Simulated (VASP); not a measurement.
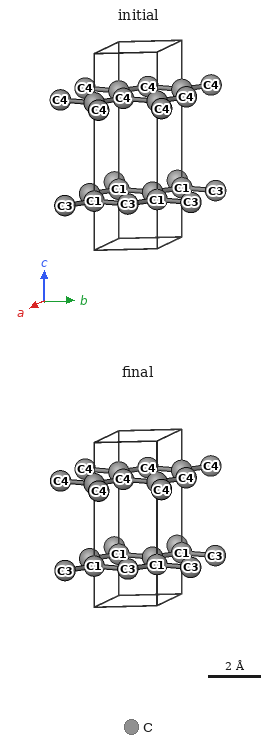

The structure of a crystal of C (set up in P6_3/mmc) before (top) and after (bottom) a relaxation, at one scale.

Style: ball-and-stick. Shown: the cell of the calculation, slightly off an axis.

The run lets cell and atoms move.

Method: Kohn-Sham DFT of a periodic cell, PBE with D3(BJ), VASP PAW PBE potentials, recommended (VASP).

The input:
```
SYSTEM = C
ALGO = Normal ; EDIFF = 1E-7
EDIFFG = -0.002 ; ENCUT = 350
GGA = PE ; IBRION = 2
ISIF = 3 ; ISMEAR = 0
IVDW = 12 ; LASPH = .True.
LCHARG = .False. ; LREAL = .False.
LWAVE = .False. ; NELM = 80
NSW = 80 ; PREC = Accurate
SIGMA = 0.02
```

Launched with:
```bash
cat potpaw_PBE.64/C/POTCAR > POTCAR
mpirun -np 1 vasp_std > vasp.out
```

Q: Summarise the run.

A: Over 15 geometry steps the energy falls by 48.0 meV per atom. All forces vanish by symmetry, so only the cell relaxes. Pressure: −6.37 GPa at the start and −0.01 GPa at the end. The atoms keep their places relative to the cell (all moves are under 0.005 Å). The volume changes by −16.8 %, with a = b 2.467 → 2.460 Å (−0.3 %), c 7.803 → 6.534 Å (−16.3 %). Some distances before and after: C–C 1.424 → 1.420 Å. The space group stays P6_3/mmc (No. 194). The volume changes by over a tenth within one run on a fixed set of plane waves, so the end point should be relaxed again from the new cell. It ran on 1 thread of Intel(R) Xeon(R) Platinum 8488C (Sapphire Rapids), on a shared host.

Time and hardware: the PBE+D3(BJ) cell relaxation behind this (4 atoms in its input) took 2.3 min of wall time on one MPI rank of Intel Xeon Platinum 8488C (Sapphire Rapids). The machine was shared with other jobs, which can slow a run.

A closer look at the VASP input:

There is a fault in the input of the VASP run above. ENCUT = 350 eV lies below the default cutoff (ENMAX) of the C potential. An incomplete basis shows most in the stress, where it acts as a false pressure (Pulay stress), and so also in a relaxed cell. The usual choice for stresses is about 1.3 times the largest ENMAX.

The run was repeated with this line in the INCAR, all else as before:

```
ENCUT = 520
```

|  | first run | second run |
| --- | --- | --- |
| relaxed volume per atom (Å³) | 8.56 | 8.80 |
| relaxed length of the first cell vector (Å) | 2.460 | 2.466 |
| relaxed length of the third cell vector (Å) | 6.534 | 6.680 |

With the change the relaxed volume per atom grows by 0.24 Å³ (2.8 %). As far as this setting goes, the second run's values are the better ones. But the second run ends far from its input cell, whose plane waves it kept, so it should be relaxed again from there. The other settings and the input cell are as before, and weren't tested.

Both runs used VASP 6.6.1, the later one in a build with local bug fixes that don't change this comparison. The second took 160 s on one core of an Intel Xeon 6975P-C, on a shared host.
